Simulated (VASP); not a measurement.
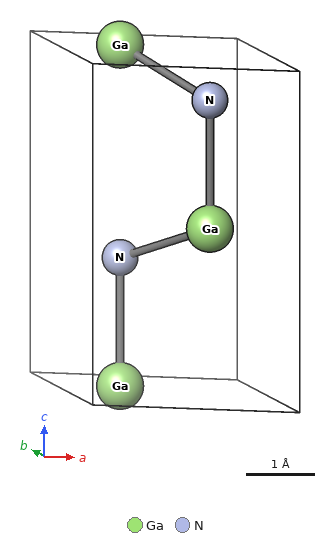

**Figure 1.** The starting structure (ball-and-stick view of the cell of the calculation, seen slightly off an axis). Near neighbours in the crystal (not all of them lie inside the picture): Ga has 4 N at 1.91 Å; N has 4 Ga at 1.91 Å.

GaN: geometry relaxation (part 1 of 2)

- system: GaN (P6₃mc, 4 atoms in the cell)
- method: Kohn-Sham DFT of a periodic cell, LDA, VASP PAW LDA potentials, recommended, no spin polarisation (VASP 6.6.1)

The structure derives from an entry of the Crystallography Open Database.

INCAR
```
ALGO = Normal
EDIFF = 1E-7
EDIFFG = -0.002
ENCUT = 350
IBRION = 2
ISIF = 3
ISMEAR = 0
KPAR = 4
LASPH = True
LCHARG = False
LREAL = False
LWAVE = False
NELM = 80
NSW = 80
PREC = Accurate
SIGMA = 0.02
```

KPOINTS
```
k-points
0
Gamma
  6 6 4
```

POSCAR
```
GaN                                     
1.0
    3.1209847637     -0.0000000000      0.0000000000
   -1.5604923818      2.7028520864     -0.0000000000
    0.0000000000      0.0000000000      5.0863982730
  Ga              N             
     2     2
Direct
     0.3333333300000021    0.6666666699999979    0.9993229829161516
     0.6666666699999979    0.3333333300000021    0.4993229829161517
     0.3333333300000021    0.6666666699999979    0.3756770170838483
     0.6666666699999979    0.3333333300000021    0.8756770170838484
```

Launch command:
```bash
cat potpaw_LDA.64/Ga_d/POTCAR potpaw_LDA.64/N/POTCAR > POTCAR
mpirun -np 4 vasp_std > vasp.out
```

OSZICAR
```
N       E                     dE             d eps       ncg     rms          rms(c)
DAV:   1     0.223284020418E+03    0.22328E+03   -0.14701E+04   994   0.247E+03
DAV:   2    -0.636800788481E+01   -0.22965E+03   -0.22333E+03  1054   0.426E+02
DAV:   3    -0.312288188509E+02   -0.24861E+02   -0.24655E+02  1098   0.131E+02
DAV:   4    -0.319796200576E+02   -0.75080E+00   -0.74956E+00  1256   0.237E+01
DAV:   5    -0.319891954996E+02   -0.95754E-02   -0.95693E-02  1078   0.253E+00    0.108E+01
DAV:   6    -0.278875537486E+02    0.41016E+01   -0.14521E+01  1688   0.591E+01    0.347E+00
DAV:   7    -0.279255308357E+02   -0.37977E-01   -0.15898E+00   990   0.914E+00    0.280E+00
DAV:   8    -0.278879044645E+02    0.37626E-01   -0.31995E-01  1596   0.822E+00    0.100E+00
DAV:   9    -0.278629134874E+02    0.24991E-01   -0.12645E-01  1604   0.602E+00    0.287E-01
DAV:  10    -0.278640517009E+02   -0.11382E-02   -0.60622E-03  1246   0.930E-01    0.123E-01
DAV:  11    -0.278635058437E+02    0.54586E-03   -0.27453E-03  1534   0.970E-01    0.114E-02
DAV:  12    -0.278635342533E+02   -0.28410E-04   -0.29210E-04  1008   0.132E-01    0.169E-02
DAV:  13    -0.278635268766E+02    0.73767E-05   -0.33170E-05  1608   0.701E-02    0.851E-04
DAV:  14    -0.278635274841E+02   -0.60751E-06   -0.54249E-06  1014   0.161E-02    0.289E-03
DAV:  15    -0.278635274388E+02    0.45322E-07   -0.26053E-07   884   0.634E-03
   1 F= -.27863527E+02 E0= -.27863527E+02  d E =-.278635E+02
       N       E                     dE             d eps       ncg     rms          rms(c)
DAV:   1    -0.279382316573E+02   -0.74704E-01   -0.11033E+00  1122   0.250E+01    0.169E+00
DAV:   2    -0.278798350196E+02    0.58397E-01   -0.14485E-01  1280   0.105E+01    0.799E-01
DAV:   3    -0.278629861644E+02    0.16849E-01   -0.30385E-02  1470   0.398E+00    0.165E-01
DAV:   4    -0.278622408443E+02    0.74532E-03   -0.36331E-03   930   0.563E-01    0.127E-01
DAV:   5    -0.278616336576E+02    0.60719E-03   -0.46365E-04  1316   0.184E-01    0.695E-02
DAV:   6    -0.278613578251E+02    0.27583E-03   -0.19939E-04  1420   0.170E-01    0.590E-03
DAV:   7    -0.278613578563E+02   -0.31197E-07   -0.70852E-06   980   0.207E-02    0.699E-03
DAV:   8    -0.278613579153E+02   -0.58935E-07   -0.72079E-07  1176   0.112E-02
   2 F= -.27861358E+02 E0= -.27861358E+02  d E =0.216952E-02
       N       E                     dE             d eps       ncg     rms          rms(c)
DAV:   1    -0.278936201394E+02   -0.32262E-01   -0.42203E-01  1128   0.158E+01    0.103E+00
DAV:   2    -0.278720743939E+02    0.21546E-01   -0.52607E-02  1300   0.626E+00    0.494E-01
DAV:   3    -0.278655905711E+02    0.64838E-02   -0.12616E-02  1454   0.264E+00    0.994E-02
DAV:   4    -0.278653234005E+02    0.26717E-03   -0.15511E-03   924   0.364E-01    0.816E-02
DAV:   5    -0.278651321172E+02    0.19128E-03   -0.14132E-04  1324   0.100E-01    0.544E-02
DAV:   6    -0.278649782108E+02    0.15391E-03   -0.11923E-04  1338   0.138E-01    0.477E-03
DAV:   7    -0.278649782607E+02   -0.49869E-07   -0.42452E-06  1004   0.158E-02    0.333E-03
DAV:   8    -0.278649781570E+02    0.10376E-06   -0.69597E-07  1198   0.109E-02    0.130E-03
DAV:   9    -0.278649781444E+02    0.12538E-07   -0.11478E-07   624   0.850E-03
   3 F= -.27864978E+02 E0= -.27864978E+02  d E =-.145071E-02
```

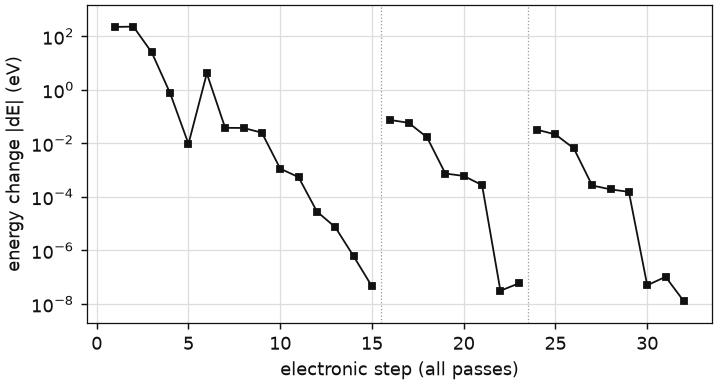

**Figure 2.** Convergence of the self-consistent field: energy change |dE| against the electronic step. Each stretch between dotted lines is the SCF of one geometry step of a relaxation. The 3 ionic steps take 8 to 15 electronic steps each. The density is held fixed in the first few steps, and dE rises again when its update begins.

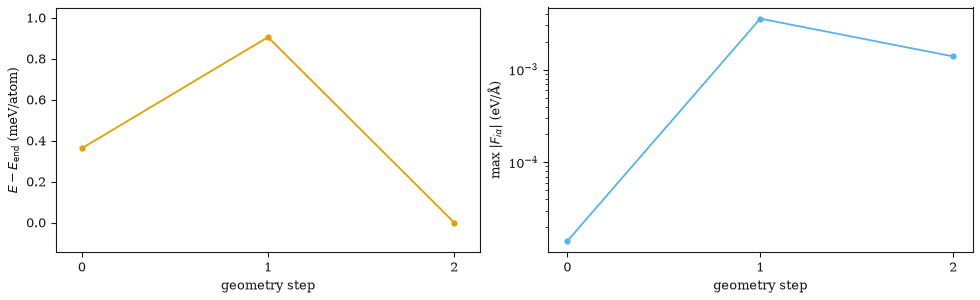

**Figure 3.** Progress of the relaxation, step by step (steps are counted from 0). The energy falls by 0.4 meV per atom in 2 geometry steps. The atoms keep their places relative to the cell (all moves are under 0.005 Å). 

Parts of OUTCAR
```
EDIFF = 1E-7
   EDIFFG = -0.002
   ENCUT = 350
   IBRION = 2
   ISIF = 3
   ISMEAR = 0
   LASPH = True
   LREAL = False
   NELM = 80
   NSW = 80
   PREC = Accurate

 ion  position               nearest neighbor table
   1  0.333  0.667  0.999-   4 1.91   4 1.91   4 1.91   3 1.91
   2  0.667  0.333  0.499-   3 1.91   3 1.91   3 1.91   4 1.91
   3  0.333  0.667  0.376-   2 1.91   2 1.91   2 1.91   1 1.91
   4  0.667  0.333  0.876-   1 1.91   1 1.91   1 1.91   2 1.91

  LATTYP: Found a hexagonal cell.
 ALAT       =     3.1209847637
 C/A-ratio  =     1.6297414624

  Lattice vectors:

 A1 = (   3.1209847637,   0.0000000000,   0.0000000000)
 A2 = (  -1.5604923818,   2.7028520864,   0.0000000000)
 A3 = (   0.0000000000,   0.0000000000,   5.0863982730)

Analysis of symmetry for initial positions (statically):
=====================================================================
 Subroutine PRICEL returns:
 Original cell was already a primitive cell.

 Routine SETGRP: Setting up the symmetry group for a
 hexagonal supercell.

 Subroutine GETGRP returns: Found 12 space group operations
 (whereof  6 operations were pure point group operations)
 out of a pool of 24 trial point group operations.

The static configuration has the point symmetry C_3v.
 The point group associated with its full space group is C_6v.

Analysis of symmetry for dynamics (positions and initial velocities):
=====================================================================
 Subroutine PRICEL returns:
 Original cell was already a primitive cell.

 Routine SETGRP: Setting up the symmetry group for a
 hexagonal supercell.

 Subroutine GETGRP returns: Found 12 space group operations
 (whereof  6 operations were pure point group operations)
 out of a pool of 24 trial point group operations.

The dynamic configuration has the point symmetry C_3v.
 The point group associated with its full space group is C_6v.

 Subroutine INISYM returns: Found 12 space group operations
 (whereof  6 operations are pure point group operations),
 and found     1 'primitive' translations

----------------------------------------------------------------------------------------

                                     Primitive cell

  volume of cell :      42.9066

  direct lattice vectors                    reciprocal lattice vectors
     3.120984764  0.000000000  0.000000000     0.320411689  0.184989775  0.000000000
    -1.560492382  2.702852086  0.000000000     0.000000000  0.369979551  0.000000000
     0.000000000  0.000000000  5.086398273     0.000000000  0.000000000  0.196602772

  length of vectors
     3.120984764  3.120984760  5.086398273     0.369979550  0.369979551  0.196602772

  position of ions in fractional coordinates (direct lattice)
     0.333333330  0.666666670  0.999322983
     0.666666670  0.333333330  0.499322983
     0.333333330  0.666666670  0.375677017
     0.666666670  0.333333330  0.875677017

  ion indices of the primitive-cell ions
   primitive index   ion index
                 1           1
                 2           2
                 3           3
                 4           4

----------------------------------------------------------------------------------------

 KPOINTS: k-points

Automatic generation of k-mesh.
 Grid dimensions read from file:
 generate k-points for:    6    6    4

 Generating k-lattice:

  Cartesian coordinates                     Fractional coordinates (reciprocal lattice)
     0.053401948  0.030831629  0.000000000     0.166666667  0.000000000  0.000000000
     0.000000000  0.061663258  0.000000000     0.000000000  0.166666667  0.000000000
     0.000000000  0.000000000  0.049150693     0.000000000  0.000000000  0.250000000

  Length of vectors
     0.061663258  0.061663258  0.049150693

  Shift w.r.t. Gamma in fractional coordinates (k-lattice)
     0.000000000  0.000000000  0.000000000

 Subroutine IBZKPT returns following result:
 ===========================================

 Found     21 irreducible k-points:

 Following reciprocal coordinates:
            Coordinates               Weight
  0.000000  0.000000  0.000000      1.000000
  0.166667 -0.000000  0.000000      6.000000
  0.333333 -0.000000  0.000000      6.000000
  0.500000 -0.000000  0.000000      3.000000
  0.166667  0.166667  0.000000      6.000000
  0.333333  0.166667  0.000000     12.000000
  0.333333  0.333333  0.000000      2.000000
  0.000000  0.000000  0.250000      2.000000
  0.166667 -0.000000  0.250000     12.000000
  0.333333 -0.000000  0.250000     12.000000
  0.500000 -0.000000  0.250000      6.000000
  0.166667  0.166667  0.250000     12.000000
  0.333333  0.166667  0.250000     24.000000
  0.333333  0.333333  0.250000      4.000000
  0.000000  0.000000  0.500000      1.000000
  0.166667 -0.000000  0.500000      6.000000
  0.333333 -0.000000  0.500000      6.000000
  0.500000 -0.000000  0.500000      3.000000
  0.166667  0.166667  0.500000      6.000000
  0.333333  0.166667  0.500000     12.000000
  0.333333  0.333333  0.500000      2.000000
   k-points           NKPTS =     21   k-points in BZ     NKDIM =     21   number of bands    NBANDS=     22
   number of dos      NEDOS =    301   number of ions     NIONS =      4
   total plane-waves  NPLWV =  12800
   dimension x,y,z NGX =    20 NGY =   20 NGZ =   32
   dimension x,y,z NGXF=    40 NGYF=   40 NGZF=   64
   ions per type =               2   2
   NGX,Y,Z   is equivalent  to a cutoff of  10.65, 10.65, 10.46 a.u.
   NGXF,Y,Z  is equivalent  to a cutoff of  21.31, 21.31, 20.92 a.u.
 SYSTEM =  unknown system
   PREC   = accura    normal or accurate (medium, high low for compatibility)
   ISTART =      0    job   : 0-new  1-cont  2-samecut
   ICHARG =      2    charge: 1-file 2-atom 10-const
   ISPIN  =      1    spin polarized calculation?
   LNONCOLLINEAR =      F non collinear calculations
   LSORBIT =      F    spin-orbit coupling
   LASPH  =      T    aspherical Exc in radial PAW
   ENCUT  =  350.0 eV  25.72 Ry    5.07 a.u.   4.76  4.76  7.76*2*pi/ulx,y,z
   NELM   =     80;   NELMIN=  2; NELMDL= -5     # of ELM steps
   EDIFF  = 0.1E-06   stopping-criterion for ELM
   LREAL  =      F    real-space projection
   EDIFFG = -.2E-02   stopping-criterion for IOM
   NSW    =     80    number of steps for IOM
   IBRION =      2    ionic relax: 0-MD 1-quasi-New 2-CG
   NFREE  =      1    steps in history (QN), initial steepest desc. (CG)
   ISIF   =      3    stress and relaxation
   ISYM   =      2    0-nonsym 1-usesym 2-fastsym
   POTIM  = 0.5000    time-step for ionic-motion
   TEBEG  =    0.0;   TEEND  =   0.0 temperature during run
   PSTRESS=    0.0 pullay stress
   NELECT =      36.0000    total number of electrons
   NUPDOWN=      -1.0000    fix difference up-down
   EMIN   =  10.00;   EMAX   =-10.00  energy-range for DOS
   EFERMI =   0.00;   METHOD = LEGACY
   ISMEAR =     0;   SIGMA  =   0.02  broadening in eV -4-tet -1-fermi 0-gaus
   EFERMI_NEDOS =   21; number of points for ismear=-14 and -15
   IALGO  =     38    algorithm
   IMIX   =      4    mixing-type and parameters
     AMIX     =   0.40;   BMIX     =  1.00
     AMIX_MAG =   1.60;   BMIX_MAG =  1.00
  volume/ion in A,a.u.               =      10.73        72.39
  Fermi-wavevector in a.u.,A,eV,Ry     =   1.544072  2.917873 32.438447  2.384159
  Thomas-Fermi vector in A             =   2.649645
   LORBIT       =      0    0 simple, 1 ext, 2 COOP (PROOUT), +10 PAW based schemes
   GGA     = CA    functional components
   LHFCALC =     F    Hartree Fock is set to
   AEXX    =    0.0000 exact exchange contribution
   IVDW    =     0    specifies the selected vdW correction
   LEPSILON=     F    determine dielectric tensor
   LRPA    =     F    only Hartree local field effects (RPA)
 conjugate gradient relaxation of ions
 non-spin polarized calculation
 Gauss-broadening in eV      SIGMA  =   0.02
  energy-cutoff  :      350.00
  volume of cell :       42.91
 maximum number of plane-waves:       652
 NGX is ok and might be reduce to    20
   NGX =  9   NGY =  9   NGZ = 15

--------------------------------------- Ionic step        1  -------------------------------------------

 number of electron      35.9999969 magnetization

 Free energy of the ion-electron system (eV)
  ---------------------------------------------------
  ext. energy  EPLUGINS =         0.00000000
  ---------------------------------------------------
  free energy    TOTEN  =       -27.86352744 eV

  energy without entropy =      -27.86352744  energy(sigma->0) =      -27.86352744

------------------------ aborting loop because EDIFF is reached ----------------------------------------
```

The LDA cell relaxation behind this (4 atoms in its input) took 8.8 s of wall time on 4 MPI ranks of Intel Xeon Platinum 8259CL (Skylake/Cascade Lake). The host was shared with other jobs.

Checking the settings:

A setting needs another look in the VASP run above. ENCUT = 350 eV lies below the default cutoff (ENMAX) of the N potential. An incomplete basis shows most in the stress, where it acts as a false pressure (Pulay stress), and so also in a relaxed cell. The usual choice for stresses is about 1.3 times the largest ENMAX.

The run was repeated with this line in the INCAR, and nothing else changed:

```
ENCUT = 520
```

|  | first run | second run |
| --- | --- | --- |
| relaxed volume per atom (Å³) | 10.66 | 11.11 |
| relaxed length of the first cell vector (Å) | 3.114 | 3.157 |
| relaxed length of the third cell vector (Å) | 5.076 | 5.146 |
| gap on the k mesh (eV) | 2.36 | 2.11 |

With the change the relaxed volume per atom grows by 0.45 Å³ (4.2 %) and the gap falls by 0.25 eV. As far as this setting goes, the second run's values are the better ones. The other settings and the input cell are as before, and weren't tested.

Both runs used VASP 6.6.1, the later one in a build with local bug fixes that don't change this comparison. The second took 83 s on one core of an Intel Xeon Platinum 8259CL, on a shared host.
